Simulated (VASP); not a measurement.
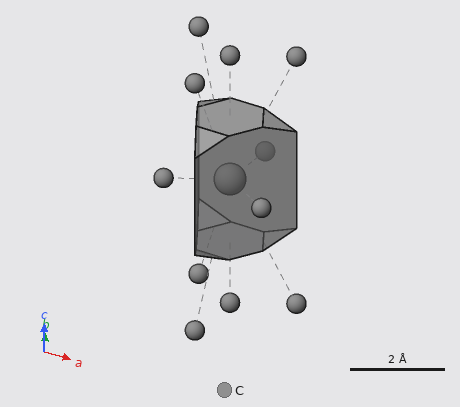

The polyhedron is the computed Voronoi (Dirichlet) cell of the central atom: each face lies in the plane that bisects the line to a neighbour. Central atom: C1 (2b) in C; faces take the colour of the neighbour behind them. Origin: coordinates from a relaxation with VASP Kohn-Sham DFT of a periodic cell, PBE with D3(BJ), VASP PAW PBE potentials, recommended in VASP 6.6.1.

C, space group P6_3/mmc (No. 194), a = 2.456 Å, b = 2.456 Å, c = 6.055 Å, α = 90.00°, β = 90.00°, γ = 120.00°

```json
{"site": "C1", "Wyckoff": "2b", "x": "0.0000", "y": "0.0000", "z": "0.7500"}
{"site": "C2", "Wyckoff": "2d", "x": "0.3333", "y": "0.6667", "z": "0.7500"}
```

**Which neighbours share a face with the central atom?**

11 C (100 % of the solid angle).

**Give the Voronoi index ⟨n3,n4,n5,n6,…⟩ (numbers of faces with 3, 4, 5, 6 … edges).**

11 faces, index ⟨6,0,0,2,0,3⟩.

Timing: the PBE+D3(BJ) cell relaxation behind this (4 atoms in its input) took 27 s (wall time) on one MPI rank of Intel Xeon 6975P-C (Granite Rapids). Command: `mpirun -np 1 vasp_std > vasp.out`. The host was shared with other jobs, which can slow a run.

Follow-up:

There is a fault in the input of the VASP run above. ENCUT = 350 eV lies below the default cutoff (ENMAX) of the C potential. An incomplete basis shows most in the stress, where it acts as a false pressure (Pulay stress), and so also in a relaxed cell. The usual choice for stresses is about 1.3 times the largest ENMAX.

So the calculation was run again with this line in the INCAR, all else as before:

```
ENCUT = 520
```

|  | first run | second run |
| --- | --- | --- |
| relaxed volume per atom (Å³) | 7.91 | 8.80 |
| relaxed length of the first cell vector (Å) | 2.456 | 2.466 |
| relaxed length of the third cell vector (Å) | 6.055 | 6.681 |

With the change the relaxed volume per atom grows by 0.89 Å³ (11 %). As far as this setting goes, the second run's values are the better ones. But the second run ends far from its input cell, whose plane waves it kept, so it should be relaxed again from there. The other settings and the input cell are as before, and weren't tested.

Both runs used VASP 6.6.1, the later one in a build with local bug fixes that don't change this comparison. The second took 79 s on one core of an Intel Xeon 6975P-C, on a shared host.
